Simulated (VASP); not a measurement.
# Run report: CdO, geometry relaxation (part 2 of 2)

Continued. System: CdO (Pm-3m, 2 atoms in the cell). Method: Kohn-Sham DFT of a periodic cell, PBE, VASP PAW PBE potentials, recommended, no spin polarisation (VASP 6.6.1); cutoff 350 eV, 14×14×14 k-mesh, Gaussian smearing of 0.1 eV. The structure was built on a prototype by a generator; it need not be a known phase.

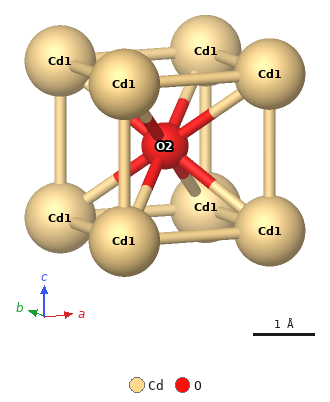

The geometry at step 2, counting from 0 (ball-and-stick view of the cell of the calculation, seen slightly off an axis; atoms are numbered from 1 in the order of the input).

### Parts of OUTCAR, continued
```
  FORCE on cell =-STRESS in cart. coord.  units (eV):
  Direction    XX          YY          ZZ          XY          YZ          ZX
  --------------------------------------------------------------------------------------
  -------------------------------------------------------------------------------------
  Total        7.5295815      7.5295815      7.5295815      0.0000000     -0.0000000     -0.0000000
  in kB      641.5222764    641.5222764    641.5222764      0.0000000     -0.0000000     -0.0000000
  external PRESSURE =    -108.4777236 kB  Pullay stress =     750.0000000 kB

 VOLUME and BASIS-vectors are now :
 -----------------------------------------------------------------------------
  energy-cutoff  :      350.00
  volume of cell :       18.80
      direct lattice vectors                 reciprocal lattice vectors
     2.659234030  0.000000000  0.000000000     0.376048136  0.000000000  0.000000000
     0.000000000  2.659234030  0.000000000     0.000000000  0.376048136  0.000000000
     0.000000000  0.000000000  2.659234030     0.000000000  0.000000000  0.376048136

 POSITION                                       TOTAL-FORCE (eV/Angst)
 -----------------------------------------------------------------------------------
      0.00000      0.00000      0.00000         0.000000      0.000000      0.000000
      1.32962      1.32962      1.32962         0.000000      0.000000      0.000000
 -----------------------------------------------------------------------------------
    total drift:                                0.000000      0.000000      0.000000

  FREE ENERGIE OF THE ION-ELECTRON SYSTEM (eV)
  ---------------------------------------------------
  free  energy   TOTEN  =        -5.7050972183 eV

  energy  without entropy=       -5.7049748511  energy(sigma->0) =       -5.70503603

  enthalpy is  TOTEN    =         3.0976931655 eV   P V=        8.8027903838

--------------------------------------- Ionic step        2  -------------------------------------------

 number of electron      18.0000000 magnetization

------------------------ aborting loop because EDIFF is reached ----------------------------------------

  FORCE on cell =-STRESS in cart. coord.  units (eV):
  Direction    XX          YY          ZZ          XY          YZ          ZX
  --------------------------------------------------------------------------------------
  -------------------------------------------------------------------------------------
  Total       13.0378654     13.0378654     13.0378654      0.0000000      0.0000000     -0.0000000
  in kB     1219.7987972   1219.7987972   1219.7987972      0.0000000      0.0000000     -0.0000000
  external PRESSURE =     469.7987972 kB  Pullay stress =     750.0000000 kB

 VOLUME and BASIS-vectors are now :
 -----------------------------------------------------------------------------
  energy-cutoff  :      350.00
  volume of cell :       17.12
      direct lattice vectors                 reciprocal lattice vectors
     2.577564996 -0.000000000 -0.000000000     0.387963059 -0.000000000  0.000000000
     0.000000000  2.577564996 -0.000000000     0.000000000  0.387963059  0.000000000
    -0.000000000 -0.000000000  2.577564996     0.000000000  0.000000000  0.387963059

 POSITION                                       TOTAL-FORCE (eV/Angst)
 -----------------------------------------------------------------------------------
      0.00000      0.00000      0.00000        -0.000000     -0.000000      0.000000
      1.28878      1.28878      1.28878         0.000000      0.000000      0.000000
 -----------------------------------------------------------------------------------
    total drift:                                0.000000      0.000000      0.000000

  FREE ENERGIE OF THE ION-ELECTRON SYSTEM (eV)
  ---------------------------------------------------
  free  energy   TOTEN  =        -4.7497626964 eV

  energy  without entropy=       -4.7497297157  energy(sigma->0) =       -4.74974621

  enthalpy is  TOTEN    =         3.2666405838 eV   P V=        8.0164032802

--------------------------------------- Ionic step        3  -------------------------------------------

 number of electron      17.9999980 magnetization

------------------------ aborting loop because EDIFF is reached ----------------------------------------

  FORCE on cell =-STRESS in cart. coord.  units (eV):
  Direction    XX          YY          ZZ          XY          YZ          ZX
  --------------------------------------------------------------------------------------
  -------------------------------------------------------------------------------------
  Total        8.5928809      8.5928809      8.5928809      0.0000000     -0.0000000      0.0000000
  in kB      746.3706092    746.3706092    746.3706092      0.0000000     -0.0000000      0.0000000
  external PRESSURE =      -3.6293908 kB  Pullay stress =     750.0000000 kB

 VOLUME and BASIS-vectors are now :
 -----------------------------------------------------------------------------
  energy-cutoff  :      350.00
  volume of cell :       18.45
      direct lattice vectors                 reciprocal lattice vectors
     2.642195496 -0.000000000 -0.000000000     0.378473130 -0.000000000  0.000000000
     0.000000000  2.642195496 -0.000000000     0.000000000  0.378473130  0.000000000
    -0.000000000 -0.000000000  2.642195496     0.000000000  0.000000000  0.378473130

 POSITION                                       TOTAL-FORCE (eV/Angst)
 -----------------------------------------------------------------------------------
      0.00000      0.00000      0.00000        -0.000000      0.000000      0.000000
      1.32110      1.32110      1.32110         0.000000     -0.000000      0.000000
 -----------------------------------------------------------------------------------
    total drift:                                0.000000      0.000000      0.000000

  FREE ENERGIE OF THE ION-ELECTRON SYSTEM (eV)
  ---------------------------------------------------
  free  energy   TOTEN  =        -5.5497007722 eV

  energy  without entropy=       -5.5495852064  energy(sigma->0) =       -5.54964299

  enthalpy is  TOTEN    =         3.0849648564 eV   P V=        8.6346656286

--------------------------------------- Ionic step        4  -------------------------------------------

 number of electron      17.9999980 magnetization

 Free energy of the ion-electron system (eV)
  ---------------------------------------------------
  ext. energy  EPLUGINS =         0.00000000
  ---------------------------------------------------
  free energy    TOTEN  =        -5.54448660 eV

  energy without entropy =       -5.54437109  energy(sigma->0) =       -5.54442885

 E-fermi :   5.7848     XC(G=0): -13.9014     alpha+bet :-12.0416

 val. band max:        5.6847306261   @ k =   0.5000   0.0000   0.0000
 cond. band min:       6.0698024788   @ k =   0.0714   0.0000   0.0000
 fundamental gap:      0.3850718528
 Fermi energy:         5.7848042203

 k-point     1 :       0.0000    0.0000    0.0000
  band No.  band energies     occupation
      1     -14.1044      2.00000
      2      -3.9508      2.00000
      3      -3.9508      2.00000
      4      -1.0230      2.00000
      5      -1.0230      2.00000
      6      -1.0230      2.00000
      7       3.7089      2.00000
      8       3.7089      2.00000
      9       3.7089      2.00000
     10       5.4412      2.00000
     11      21.8072      0.00000
     12      21.8072      0.00000
     13      25.8991      0.00000

 k-point     2 :       0.0714    0.0000    0.0000
  band No.  band energies     occupation
      1     -14.0427      2.00000
      2      -3.9356      2.00000
      3      -3.8979      2.00000
      4      -1.1219      2.00000
      5      -1.1219      2.00000
      6      -1.0180      2.00000
      7       3.0684      2.00000
      8       3.8283      2.00000
      9       3.8283      2.00000
     10       6.0698      0.00006
     11      21.4687      0.00000
     12      21.7604      0.00000
     13      25.7866      0.00000

 k-point     3 :       0.1429    0.0000    0.0000
  band No.  band energies     occupation
      1     -13.8651      2.00000
      2      -3.8932      2.00000
      3      -3.7764      2.00000
      4      -1.3801      2.00000
      5      -1.3801      2.00000
      6      -1.0051      2.00000
      7       2.0629      2.00000
      8       4.1322      2.00000
      9       4.1322      2.00000
     10       7.0943      0.00000
     11      20.5065      0.00000
     12      21.6250      0.00000
     13      25.4180      0.00000

 k-point     4 :       0.2143    0.0000    0.0000
  band No.  band energies     occupation
      1     -13.5882      2.00000
      2      -3.8308      2.00000
      3      -3.7062      2.00000
      4      -1.7088      2.00000
      5      -1.7088      2.00000
      6      -0.9845      2.00000
      7       1.2466      2.00000
      8       4.5514      2.00000
      9       4.5514      2.00000
     10       8.1030      0.00000
     11      19.1166      0.00000
     12      21.4182      0.00000
     13      24.8531      0.00000

 k-point     5 :       0.2857    0.0000    0.0000
  band No.  band energies     occupation
      1     -13.2518      2.00000
      2      -3.8307      2.00000
      3      -3.7610      2.00000
      4      -2.0325      2.00000
      5      -2.0325      2.00000
      6      -0.9617      2.00000
      7       0.8295      2.00000
      8       4.9820      2.00000
      9       4.9820      2.00000
     10       9.0593      0.00000
     11      17.5056      0.00000
     12      21.1731      0.00000
     13      24.1797      0.00000

 [... the levels of 18 k-points are left out ...]

 k-point    24 :       0.3571    0.2143    0.0000
  band No.  band energies     occupation
      1     -12.6920      2.00000
      2      -3.7932      2.00000
      3      -2.9596      2.00000
      4      -2.3061      2.00000
      5      -2.0906      2.00000
      6      -1.3340      2.00000
      7       0.9344      2.00000
      8       2.9831      2.00000
      9       5.2312      2.00000
     10      11.3644      0.00000
     11      15.8928      0.00000
     12      19.7513      0.00000
     13      22.8498      0.00000

 [... further k-points ...]

------------------------ aborting loop because EDIFF is reached ----------------------------------------

  FORCE on cell =-STRESS in cart. coord.  units (eV):
  Direction    XX          YY          ZZ          XY          YZ          ZX
  --------------------------------------------------------------------------------------
  -------------------------------------------------------------------------------------
  Total        8.6281224      8.6281224      8.6281224     -0.0000000      0.0000000     -0.0000000
  in kB      749.8856925    749.8856925    749.8856925     -0.0000000      0.0000000     -0.0000000
  external PRESSURE =      -0.1143075 kB  Pullay stress =     750.0000000 kB

 VOLUME and BASIS-vectors are now :
 -----------------------------------------------------------------------------
  energy-cutoff  :      350.00
  volume of cell :       18.43
      direct lattice vectors                 reciprocal lattice vectors
     2.641662128 -0.000000000 -0.000000000     0.378549546 -0.000000000  0.000000000
     0.000000000  2.641662128 -0.000000000     0.000000000  0.378549546  0.000000000
    -0.000000000 -0.000000000  2.641662128     0.000000000  0.000000000  0.378549546

 POSITION                                       TOTAL-FORCE (eV/Angst)
 -----------------------------------------------------------------------------------
      0.00000      0.00000      0.00000        -0.000000      0.000000      0.000000
      1.32083      1.32083      1.32083         0.000000     -0.000000      0.000000
 -----------------------------------------------------------------------------------
    total drift:                                0.000000      0.000000      0.000000

  FREE ENERGIE OF THE ION-ELECTRON SYSTEM (eV)
  ---------------------------------------------------
  free  energy   TOTEN  =        -5.5444866025 eV

  energy  without entropy=       -5.5443710877  energy(sigma->0) =       -5.54442885

  enthalpy is  TOTEN    =         3.0849509662 eV   P V=        8.6294375687

 reached required accuracy - stopping structural energy minimisation
```

### CONTCAR
```
CdO
   1.00000000000000
     2.6416621281954873   -0.0000000000000000   -0.0000000000000000
     0.0000000000000000    2.6416621281954873   -0.0000000000000000
    -0.0000000000000000   -0.0000000000000000    2.6416621281954873
  Cd              O
     1     1
Direct
     0.0000000000000000    0.0000000000000000    0.0000000000000000
     0.5000000000000000    0.5000000000000000    0.5000000000000000

  0.00000000E+00  0.00000000E+00  0.00000000E+00
  0.00000000E+00  0.00000000E+00  0.00000000E+00
```

### Trajectory as extended XYZ (Å, eV, eV/Å), 4 frames, from step=0 to step=3
```
2
Lattice="2.6592 0.0000 0.0000 0.0000 2.6592 0.0000 0.0000 0.0000 2.6592" Properties=species:S:1:pos:R:3:forces:R:3 step=0 energy=-5.70510
Cd    0.0000    0.0000    0.0000    0.0000   0.0000   0.0000
O     1.3296    1.3296    1.3296    0.0000   0.0000   0.0000
2
Lattice="2.5776 -0.0000 -0.0000 0.0000 2.5776 -0.0000 -0.0000 -0.0000 2.5776" Properties=species:S:1:pos:R:3:forces:R:3 step=1 energy=-4.74977
Cd    0.0000    0.0000    0.0000    0.0000   0.0000   0.0000
O     1.2888    1.2888    1.2888    0.0000   0.0000   0.0000
2
Lattice="2.6422 -0.0000 -0.0000 0.0000 2.6422 -0.0000 -0.0000 -0.0000 2.6422" Properties=species:S:1:pos:R:3:forces:R:3 step=2 energy=-5.54970
Cd    0.0000    0.0000    0.0000    0.0000   0.0000   0.0000
O     1.3211    1.3211    1.3211    0.0000   0.0000   0.0000
2
Lattice="2.6417 -0.0000 -0.0000 0.0000 2.6417 -0.0000 -0.0000 -0.0000 2.6417" Properties=species:S:1:pos:R:3:forces:R:3 step=3 energy=-5.54449
Cd    0.0000    0.0000    0.0000    0.0000   0.0000   0.0000
O     1.3208    1.3208    1.3208    0.0000   0.0000   0.0000
```

The run was set up as follows.

### INCAR
```
SYSTEM = CdO
PREC = Accurate
ENCUT = 350
EDIFF = 1E-7
ISMEAR = 0
SIGMA = 0.1
LREAL = .FALSE.
LASPH = .TRUE.
NELM = 80
ALGO = Normal
ISIF = 3
LWAVE = .FALSE.
LCHARG = .FALSE.
GGA = PE
IBRION = 2
NSW = 80
EDIFFG = -0.002
PSTRESS = 750.0
```

### KPOINTS
```
regular mesh
0
G
  14 14 14
  0 0 0
```

### POSCAR
```
CdO                                     
1.0
    2.6592340301      0.0000000000      0.0000000000
   -0.0000000000      2.6592340301      0.0000000000
    0.0000000000     -0.0000000000      2.6592340301
  Cd              O             
     1     1
Direct
     0.0000000000000000    0.0000000000000000    0.0000000000000000
     0.5000000000000000    0.5000000000000000    0.5000000000000000
```

Launch command:
```bash
cat potpaw_PBE.64/Cd/POTCAR potpaw_PBE.64/O/POTCAR > POTCAR
mpirun -np 1 vasp_std > vasp.out
```

### Key numbers

```csv
quantity,value
outcome,converged
space group (tolerance 0.01 Å),Pm-3m (221)
electrons treated,18
free energy,−5.5445 eV
Fermi energy,5.785 eV
gap on the k-point mesh,none (metallic)
pressure,74.99 GPa
final volume,18.43 Å³
largest force (length of the vector) at the end,under 0.001 eV/Å
final cell,"a = 2.642 Å, b = 2.642 Å, c = 2.642 Å, α = 90.00°, β = 90.00°, γ = 90.00°"
hardware,"1 thread of Intel Xeon @ 2.50GHz (Skylake/Cascade Lake), 64 GiB of memory available, shared host"
wall time,21 s
peak memory,0.13 GiB
```

The cell was relaxed to the target pressure of the input; what is minimised is then the enthalpy E + pV.

Refining the calculation:

A setting needs another look in the VASP run above. ENCUT = 350 eV lies below the default cutoff (ENMAX) of the O potential. An incomplete basis shows most in the stress, where it acts as a false pressure (Pulay stress), and so also in a relaxed cell. The usual choice for stresses is about 1.3 times the largest ENMAX.

The run was repeated with this line in the INCAR, all else as before:

```
ENCUT = 520
```

|  | first run | second run |
| --- | --- | --- |
| relaxed volume per atom (Å³) | 9.22 | 9.54 |
| relaxed length of the first cell vector (Å) | 2.642 | 2.672 |

With the change the relaxed volume per atom grows by 0.32 Å³ (3.5 %). As far as this setting goes, the second run's values are the better ones. The other settings and the input cell are as before, and weren't tested.

Both runs used VASP 6.6.1, the later one in a build with local bug fixes that don't change this comparison. The second took 24 s on one core of an Intel Xeon 6975P-C, on a shared host.
